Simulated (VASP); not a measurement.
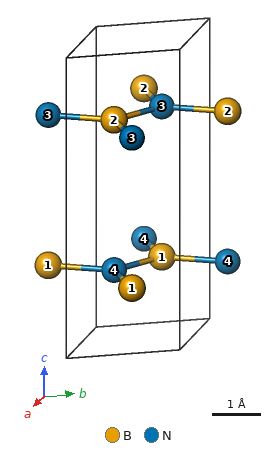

Starting structure of solid BN (set up in P6_3/mmc). A ball-and-stick model of the cell of the calculation, seen slightly off an axis.

The run lets cell and atoms move.

Level of theory: VASP 6.6.1, Kohn-Sham DFT of a periodic cell, LDA, VASP PAW LDA potentials, recommended.

Input
```
  PREC = Accurate
  ENCUT = 350
  EDIFF = 1E-7
  ISMEAR = 0
  SIGMA = 0.02
  LREAL = False
  LASPH = True
  NELM = 60
  ALGO = Fast
  ISIF = 3
  LWAVE = False
  LCHARG = False
  GGA = CA
  IBRION = 2
  NSW = 80
  EDIFFG = -0.002
```

Command:
```bash
cat potpaw_LDA.64/B/POTCAR potpaw_LDA.64/N/POTCAR > POTCAR
mpirun -np 1 vasp_std > vasp.out
```

The structure:
```
CELL_PARAMETERS angstrom
2.49824 0.00000 0.00000
-1.24912 2.16354 0.00000
0.00000 0.00000 6.63570
ATOMIC_POSITIONS crystal
B 0.33333 0.66667 0.25000
B 0.66667 0.33333 0.75000
N 0.33333 0.66667 0.75000
N 0.66667 0.33333 0.25000
```

### Where does the relaxation end?

No atom moves by more than 0.005 Å relative to the cell. Cell: a = b 2.498 → 2.475 Å (−0.9 %), c 6.636 → 5.932 Å (−10.6 %). Volume −12.2 %. Near-neighbour distances that change, for instance: B1–N4 1.442 → 1.429 Å. The space group stays P6_3/mmc (No. 194). The energy falls by 0.180 eV per cell of the calculation in 7 geometry steps. All forces vanish by symmetry, so only the cell relaxes. Pressure: −13.38 GPa at the start and 0.00 GPa at the end. At step 1 the optimiser overshot: the energy rose above the start, and the next steps came back. The volume changes by over a tenth within one run on a fixed set of plane waves, so the end point should be relaxed again from the new cell. It ran on 1 thread of Intel(R) Xeon(R) 6975P-C (Granite Rapids), on a shared host.

After the run, drawn alike:

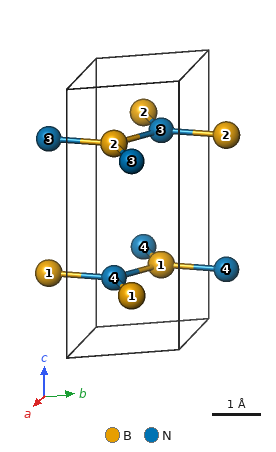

Run time: the LDA cell relaxation behind this (4 atoms in its input) needed 17 s of wall time on one MPI rank of Intel Xeon 6975P-C (Granite Rapids). The machine was shared with other jobs.

Refining the calculation:

A setting needs another look in the VASP run above. ENCUT = 350 eV lies below the default cutoff (ENMAX) of the N potential. An incomplete basis shows most in the stress, where it acts as a false pressure (Pulay stress), and so also in a relaxed cell. The usual choice for stresses is about 1.3 times the largest ENMAX.

The run was repeated with this line in the INCAR, all else as before:

```
ENCUT = 520
```

|  | first run | second run |
| --- | --- | --- |
| relaxed volume per atom (Å³) | 7.87 | 8.68 |
| relaxed length of the first cell vector (Å) | 2.475 | 2.491 |
| relaxed length of the third cell vector (Å) | 5.932 | 6.465 |
| gap on the k mesh (eV) | 4.12 | 4.20 |

With the change the relaxed volume per atom grows by 0.81 Å³ (10 %) and the gap rises by 0.08 eV. As far as this setting goes, the second run's values are the better ones. The other settings and the input cell are as before, and weren't tested. The table's cell vectors are those of the input file, which needn't be the axes named or drawn above.

Both runs used VASP 6.6.1, the later one in a build with local bug fixes that don't change this comparison. The second took 45 s on one core of an Intel Xeon 6975P-C, on a shared host.
